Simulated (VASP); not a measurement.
**Geometry relaxation of CdS (part 2 of 2)**

CdS (F-43m, 2 atoms in the cell); Kohn-Sham DFT of a periodic cell, PBE, VASP PAW PBE potentials, recommended, no spin polarisation (VASP 6.6.1); cutoff 250 eV, 10×10×10 k-mesh, Gaussian smearing of 0.02 eV. The structure derives from an entry of the Crystallography Open Database.

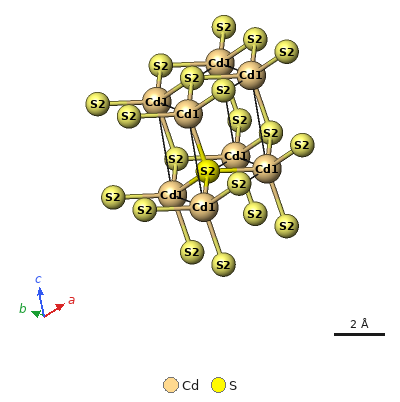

**Figure 1.** The geometry at step 3, counting from 0 (ball-and-stick view of the cell of the calculation, seen slightly off an axis; neighbours outside the cell are drawn fainter; atoms are numbered from 1 in the order of the input).

**Parts of OUTCAR, continued**
```
 -----------------------------------------------------------------------------
  energy-cutoff  :      250.00
  volume of cell :       49.62
      direct lattice vectors                 reciprocal lattice vectors
     0.000000000  2.916500000  2.916500000    -0.171438368  0.171438368  0.171438368
     2.916500000  0.000000000  2.916500000     0.171438368 -0.171438368  0.171438368
     2.916500000  2.916500000  0.000000000     0.171438368  0.171438368 -0.171438368

 POSITION                                       TOTAL-FORCE (eV/Angst)
 -----------------------------------------------------------------------------------
      0.00000      0.00000      0.00000        -0.000000     -0.000000      0.000000
      1.45825      1.45825      1.45825         0.000000      0.000000     -0.000000
 -----------------------------------------------------------------------------------
    total drift:                               -0.000002     -0.000002     -0.000002

  FREE ENERGIE OF THE ION-ELECTRON SYSTEM (eV)
  ---------------------------------------------------
  free  energy   TOTEN  =        -6.0849897206 eV

  energy  without entropy=       -6.0849897206  energy(sigma->0) =       -6.08498972

--------------------------------------- Ionic step        2  -------------------------------------------

 number of electron      17.9999985 magnetization

------------------------ aborting loop because EDIFF is reached ----------------------------------------

  FORCE on cell =-STRESS in cart. coord.  units (eV):
  Direction    XX          YY          ZZ          XY          YZ          ZX
  --------------------------------------------------------------------------------------
  -------------------------------------------------------------------------------------
  Total        1.3561672      1.3561672      1.3561672      0.0000000     -0.0000000      0.0000000
  in kB       46.6883056     46.6883056     46.6883056      0.0000000     -0.0000000      0.0000000
  external PRESSURE =      46.6883056 kB  Pullay stress =       0.0000000 kB

 VOLUME and BASIS-vectors are now :
 -----------------------------------------------------------------------------
  energy-cutoff  :      250.00
  volume of cell :       46.54
      direct lattice vectors                 reciprocal lattice vectors
     0.000000000  2.854928514  2.854928514    -0.175135734  0.175135734  0.175135734
     2.854928514  0.000000000  2.854928514     0.175135734 -0.175135734  0.175135734
     2.854928514  2.854928514  0.000000000     0.175135734  0.175135734 -0.175135734

 POSITION                                       TOTAL-FORCE (eV/Angst)
 -----------------------------------------------------------------------------------
      2.85493      2.85493      0.00000         0.000000      0.000000      0.000000
      1.42746      1.42746      1.42746        -0.000000     -0.000000     -0.000000
 -----------------------------------------------------------------------------------
    total drift:                               -0.000001     -0.000001     -0.000001

  FREE ENERGIE OF THE ION-ELECTRON SYSTEM (eV)
  ---------------------------------------------------
  free  energy   TOTEN  =        -6.0687959104 eV

  energy  without entropy=       -6.0687959104  energy(sigma->0) =       -6.06879591

--------------------------------------- Ionic step        3  -------------------------------------------

 number of electron      18.0000012 magnetization

------------------------ aborting loop because EDIFF is reached ----------------------------------------

  FORCE on cell =-STRESS in cart. coord.  units (eV):
  Direction    XX          YY          ZZ          XY          YZ          ZX
  --------------------------------------------------------------------------------------
  -------------------------------------------------------------------------------------
  Total       -0.0083587     -0.0083587     -0.0083587      0.0000000     -0.0000000      0.0000000
  in kB       -0.2765644     -0.2765644     -0.2765644      0.0000000     -0.0000000      0.0000000
  external PRESSURE =      -0.2765644 kB  Pullay stress =       0.0000000 kB

 VOLUME and BASIS-vectors are now :
 -----------------------------------------------------------------------------
  energy-cutoff  :      250.00
  volume of cell :       48.42
      direct lattice vectors                 reciprocal lattice vectors
     0.000000000  2.892944713  2.892944713    -0.172834274  0.172834274  0.172834274
     2.892944713  0.000000000  2.892944713     0.172834274 -0.172834274  0.172834274
     2.892944713  2.892944713  0.000000000     0.172834274  0.172834274 -0.172834274

 POSITION                                       TOTAL-FORCE (eV/Angst)
 -----------------------------------------------------------------------------------
      0.00000      0.00000      0.00000         0.000000      0.000000      0.000000
      1.44647      1.44647      1.44647        -0.000000     -0.000000     -0.000000
 -----------------------------------------------------------------------------------
    total drift:                               -0.000001     -0.000001     -0.000001

  FREE ENERGIE OF THE ION-ELECTRON SYSTEM (eV)
  ---------------------------------------------------
  free  energy   TOTEN  =        -6.0957037370 eV

  energy  without entropy=       -6.0957037370  energy(sigma->0) =       -6.09570374

--------------------------------------- Ionic step        4  -------------------------------------------

 number of electron      18.0000012 magnetization

------------------------ aborting loop because EDIFF is reached ----------------------------------------

  FORCE on cell =-STRESS in cart. coord.  units (eV):
  Direction    XX          YY          ZZ          XY          YZ          ZX
  --------------------------------------------------------------------------------------
  -------------------------------------------------------------------------------------
  Total        0.0097256      0.0097256      0.0097256      0.0000000      0.0000000      0.0000000
  in kB        0.3219502      0.3219502      0.3219502      0.0000000      0.0000000      0.0000000
  external PRESSURE =       0.3219502 kB  Pullay stress =       0.0000000 kB

 VOLUME and BASIS-vectors are now :
 -----------------------------------------------------------------------------
  energy-cutoff  :      250.00
  volume of cell :       48.40
      direct lattice vectors                 reciprocal lattice vectors
     0.000000000  2.892473607  2.892473607    -0.172862424  0.172862424  0.172862424
     2.892473607  0.000000000  2.892473607     0.172862424 -0.172862424  0.172862424
     2.892473607  2.892473607  0.000000000     0.172862424  0.172862424 -0.172862424

 POSITION                                       TOTAL-FORCE (eV/Angst)
 -----------------------------------------------------------------------------------
      2.89247      2.89247      0.00000        -0.000000     -0.000000     -0.000000
      1.44624      1.44624      1.44624         0.000000      0.000000      0.000000
 -----------------------------------------------------------------------------------
    total drift:                               -0.000001     -0.000001     -0.000001

  FREE ENERGIE OF THE ION-ELECTRON SYSTEM (eV)
  ---------------------------------------------------
  free  energy   TOTEN  =        -6.0957037385 eV

  energy  without entropy=       -6.0957037385  energy(sigma->0) =       -6.09570374

--------------------------------------- Ionic step        5  -------------------------------------------

 number of electron      18.0000012 magnetization

------------------------ aborting loop because EDIFF is reached ----------------------------------------

  FORCE on cell =-STRESS in cart. coord.  units (eV):
  Direction    XX          YY          ZZ          XY          YZ          ZX
  --------------------------------------------------------------------------------------
  -------------------------------------------------------------------------------------
  Total       -0.0117300     -0.0117300     -0.0117300     -0.0000000     -0.0000000      0.0000000
  in kB       -0.3880640     -0.3880640     -0.3880640     -0.0000000     -0.0000000      0.0000000
  external PRESSURE =      -0.3880640 kB  Pullay stress =       0.0000000 kB

 VOLUME and BASIS-vectors are now :
 -----------------------------------------------------------------------------
  energy-cutoff  :      250.00
  volume of cell :       48.43
      direct lattice vectors                 reciprocal lattice vectors
     0.000000000  2.893069410  2.893069410    -0.172826825  0.172826825  0.172826825
     2.893069410  0.000000000  2.893069410     0.172826825 -0.172826825  0.172826825
     2.893069410  2.893069410  0.000000000     0.172826825  0.172826825 -0.172826825

 POSITION                                       TOTAL-FORCE (eV/Angst)
 -----------------------------------------------------------------------------------
      0.00000      2.89307      2.89307         0.000000      0.000000      0.000000
      1.44653      1.44653      1.44653        -0.000000     -0.000000     -0.000000
 -----------------------------------------------------------------------------------
    total drift:                               -0.000001     -0.000001     -0.000001

  FREE ENERGIE OF THE ION-ELECTRON SYSTEM (eV)
  ---------------------------------------------------
  free  energy   TOTEN  =        -6.0957024795 eV

  energy  without entropy=       -6.0957024795  energy(sigma->0) =       -6.09570248

--------------------------------------- Ionic step        6  -------------------------------------------

 number of electron      18.0000012 magnetization

 Free energy of the ion-electron system (eV)
  ---------------------------------------------------
  ext. energy  EPLUGINS =         0.00000000
  ---------------------------------------------------
  free energy    TOTEN  =        -6.09570484 eV

  energy without entropy =       -6.09570484  energy(sigma->0) =       -6.09570484

 E-fermi :   1.6871     XC(G=0):  -9.2664

 val. band max:        1.5329001649   @ k =   0.0000   0.0000   0.0000
 cond. band min:       2.7272574825   @ k =   0.0000   0.0000   0.0000
 fundamental gap:      1.1943573176
 Fermi energy:         1.6871282423

 k-point     1 :       0.0000    0.0000    0.0000
  band No.  band energies     occupation
      1     -11.0000      2.00000
      2      -6.3193      2.00000
      3      -6.3193      2.00000
      4      -6.3193      2.00000
      5      -5.8068      2.00000
      6      -5.8068      2.00000
      7       1.5329      2.00000
      8       1.5329      2.00000
      9       1.5329      2.00000
     10       2.7273      0.00000
     11       8.0875      0.00000
     12       8.0875      0.00000
     13       8.0875      0.00000

 k-point     2 :       0.1000    0.0000    0.0000
  band No.  band energies     occupation
      1     -10.9574      2.00000
      2      -6.2986      2.00000
      3      -6.2986      2.00000
      4      -6.2826      2.00000
      5      -5.8049      2.00000
      6      -5.8049      2.00000
      7       0.7764      2.00000
      8       1.4523      2.00000
      9       1.4523      2.00000
     10       3.3574      0.00000
     11       7.9041      0.00000
     12       8.2304      0.00000
     13       8.2304      0.00000

 k-point     3 :       0.2000    0.0000    0.0000
  band No.  band energies     occupation
      1     -10.8456      2.00000
      2      -6.2641      2.00000
      3      -6.2641      2.00000
      4      -6.1678      2.00000
      5      -5.8091      2.00000
      6      -5.8091      2.00000
      7      -0.4197      2.00000
      8       1.2388      2.00000
      9       1.2388      2.00000
     10       4.1185      0.00000
     11       7.7574      0.00000
     12       8.5092      0.00000
     13       8.5092      0.00000

 k-point     4 :       0.3000    0.0000    0.0000
  band No.  band energies     occupation
      1     -10.7069      2.00000
      2      -6.2240      2.00000
      3      -6.2239      2.00000
      4      -5.9308      2.00000
      5      -5.7954      2.00000
      6      -5.7954      2.00000
      7      -1.6090      2.00000
      8       0.9968      2.00000
      9       0.9968      2.00000
     10       4.5056      0.00000
     11       8.1187      0.00000
     12       8.6500      0.00000
     13       8.6500      0.00000

 k-point     5 :       0.4000    0.0000    0.0000
  band No.  band energies     occupation
      1     -10.5952      2.00000
      2      -6.1987      2.00000
      3      -6.1987      2.00000
      4      -5.7746      2.00000
      5      -5.7746      2.00000
      6      -5.6004      2.00000
      7      -2.5927      2.00000
      8       0.8125      2.00000
      9       0.8125      2.00000
     10       4.5843      0.00000
     11       8.6077      0.00000
     12       8.6077      0.00000
     13       8.7681      0.00000

 [... the levels of 18 k-points are left out ...]

 k-point    24 :       0.4000    0.3000    0.0000
  band No.  band energies     occupation
      1     -10.5266      2.00000
      2      -6.1044      2.00000
      3      -6.0440      2.00000
      4      -6.0051      2.00000
      5      -5.7383      2.00000
      6      -5.6110      2.00000
      7      -1.8736      2.00000
      8      -0.1872      2.00000
      9      -0.0296      2.00000
     10       5.5250      0.00000
     11       6.1930      0.00000
     12       9.5978      0.00000
     13      10.7156      0.00000

 [... further k-points ...]

------------------------ aborting loop because EDIFF is reached ----------------------------------------

  FORCE on cell =-STRESS in cart. coord.  units (eV):
  Direction    XX          YY          ZZ          XY          YZ          ZX
  --------------------------------------------------------------------------------------
  -------------------------------------------------------------------------------------
  Total        0.0013985      0.0013985      0.0013985     -0.0000000     -0.0000000      0.0000000
  in kB        0.0462848      0.0462848      0.0462848     -0.0000000     -0.0000000      0.0000000
  external PRESSURE =       0.0462848 kB  Pullay stress =       0.0000000 kB

 VOLUME and BASIS-vectors are now :
 -----------------------------------------------------------------------------
  energy-cutoff  :      250.00
  volume of cell :       48.41
      direct lattice vectors                 reciprocal lattice vectors
     0.000000000  2.892702849  2.892702849    -0.172848725  0.172848725  0.172848725
     2.892702849  0.000000000  2.892702849     0.172848725 -0.172848725  0.172848725
     2.892702849  2.892702849  0.000000000     0.172848725  0.172848725 -0.172848725

 POSITION                                       TOTAL-FORCE (eV/Angst)
 -----------------------------------------------------------------------------------
      0.00000      0.00000      0.00000        -0.000000     -0.000000     -0.000000
      1.44635      1.44635      1.44635         0.000000      0.000000      0.000000
 -----------------------------------------------------------------------------------
    total drift:                               -0.000001     -0.000001     -0.000001

  FREE ENERGIE OF THE ION-ELECTRON SYSTEM (eV)
  ---------------------------------------------------
  free  energy   TOTEN  =        -6.0957048356 eV

  energy  without entropy=       -6.0957048356  energy(sigma->0) =       -6.09570484

 reached required accuracy - stopping structural energy minimisation
```

**CONTCAR**
```
CdS
   1.00000000000000
     0.0000000000000000    2.8927028492177009    2.8927028492177009
     2.8927028492177009    0.0000000000000000    2.8927028492177009
     2.8927028492177009    2.8927028492177009    0.0000000000000000
  Cd              S
     1     1
Direct
     0.0000000000000000    0.0000000000000000    0.0000000000000000
     0.2500000000000000    0.2500000000000000    0.2500000000000000

  0.00000000E+00  0.00000000E+00  0.00000000E+00
  0.00000000E+00  0.00000000E+00  0.00000000E+00
```

**Trajectory as extended XYZ (Å, eV, eV/Å), 6 frames, from step=0 to step=5**
```
2
Lattice="0.0000 2.9165 2.9165 2.9165 0.0000 2.9165 2.9165 2.9165 0.0000" Properties=species:S:1:pos:R:3:forces:R:3 step=0 energy=-6.08499
Cd    0.0000    0.0000    0.0000    0.0000   0.0000   0.0000
S     1.4583    1.4583    1.4583    0.0000   0.0000   0.0000
2
Lattice="0.0000 2.8549 2.8549 2.8549 0.0000 2.8549 2.8549 2.8549 0.0000" Properties=species:S:1:pos:R:3:forces:R:3 step=1 energy=-6.06880
Cd    2.8549    2.8549    0.0000    0.0000   0.0000   0.0000
S     1.4275    1.4275    1.4275    0.0000   0.0000   0.0000
2
Lattice="0.0000 2.8929 2.8929 2.8929 0.0000 2.8929 2.8929 2.8929 0.0000" Properties=species:S:1:pos:R:3:forces:R:3 step=2 energy=-6.09570
Cd    0.0000    0.0000    0.0000    0.0000   0.0000   0.0000
S     1.4465    1.4465    1.4465    0.0000   0.0000   0.0000
2
Lattice="0.0000 2.8925 2.8925 2.8925 0.0000 2.8925 2.8925 2.8925 0.0000" Properties=species:S:1:pos:R:3:forces:R:3 step=3 energy=-6.09570
Cd    2.8925    2.8925    0.0000    0.0000   0.0000   0.0000
S     1.4462    1.4462    1.4462    0.0000   0.0000   0.0000
2
Lattice="0.0000 2.8931 2.8931 2.8931 0.0000 2.8931 2.8931 2.8931 0.0000" Properties=species:S:1:pos:R:3:forces:R:3 step=4 energy=-6.09570
Cd    0.0000    2.8931    2.8931    0.0000   0.0000   0.0000
S     1.4465    1.4465    1.4465    0.0000   0.0000   0.0000
2
Lattice="0.0000 2.8927 2.8927 2.8927 0.0000 2.8927 2.8927 2.8927 0.0000" Properties=species:S:1:pos:R:3:forces:R:3 step=5 energy=-6.09570
Cd    0.0000    0.0000    0.0000    0.0000   0.0000   0.0000
S     1.4464    1.4464    1.4464    0.0000   0.0000   0.0000
```

This output came from the following input.

**INCAR**
```
SYSTEM = CdS
  PREC = Accurate
  ENCUT = 250
  EDIFF = 1E-7
  ISMEAR = 0
  SIGMA = 0.02
  LREAL = .False.
  LASPH = .True.
  NELM = 60
  ALGO = Normal
  ISIF = 3
  LWAVE = .False.
  LCHARG = .False.
  GGA = PE
  IBRION = 2
  NSW = 80
  EDIFFG = -0.002
```

**KPOINTS**
```
Automatic mesh
0
Gamma
  10 10 10
  0 0 0
```

**POSCAR**
```
CdS
1.0
    0.0000000000      2.9165000000      2.9165000000
    2.9165000000      0.0000000000      2.9165000000
    2.9165000000      2.9165000000      0.0000000000
Cd S
1 1
Direct
    0.0000000000      0.0000000000      0.0000000000
    0.2500000000      0.2500000000      0.2500000000
```

Launch command:
```bash
cat potpaw_PBE.64/Cd/POTCAR potpaw_PBE.64/S/POTCAR > POTCAR
mpirun -np 1 vasp_std > vasp.out
```

**Key numbers**

| quantity | value |
| --- | --- |
| outcome | converged |
| space group (tolerance 0.01 Å) | F-43m (216) |
| electrons treated | 18 |
| free energy | −6.0957 eV |
| gap on the k-point mesh | 1.19 eV |
| pressure | 0.00 GPa |
| final volume | 48.41 Å³ |
| largest force (length of the vector) at the end | under 0.001 eV/Å |
| final cell | a = 4.091 Å, b = 4.091 Å, c = 4.091 Å, α = 60.00°, β = 60.00°, γ = 60.00° |
| hardware | 1 thread of Intel Xeon (Sapphire Rapids), 176 GiB of memory available, shared host |
| wall time | 27 s |
| peak memory | 0.14 GiB |

A second look at the settings:

There is a fault in the input of the VASP run above. ENCUT = 250 eV lies below the default cutoff (ENMAX) of the Cd potential. An incomplete basis shows most in the stress, where it acts as a false pressure (Pulay stress), and so also in a relaxed cell. The usual choice for stresses is about 1.3 times the largest ENMAX.

So the calculation was run again with this line in the INCAR, and nothing else changed:

```
ENCUT = 360
```

|  | first run | second run |
| --- | --- | --- |
| relaxed volume per atom (Å³) | 24.21 | 25.98 |
| relaxed length of the first cell vector (Å) | 4.091 | 4.189 |
| gap on the k mesh (eV) | 1.19 | 1.04 |

With the change the relaxed volume per atom grows by 1.77 Å³ (7.3 %) and the gap falls by 0.15 eV. As far as this setting goes, the second run's values are the better ones. The other settings and the input cell are as before, and weren't tested.

Both runs used VASP 6.6.1, the later one in a build with local bug fixes that don't change this comparison. The second took 23 s on one core of an Intel Xeon 6975P-C, on a shared host.
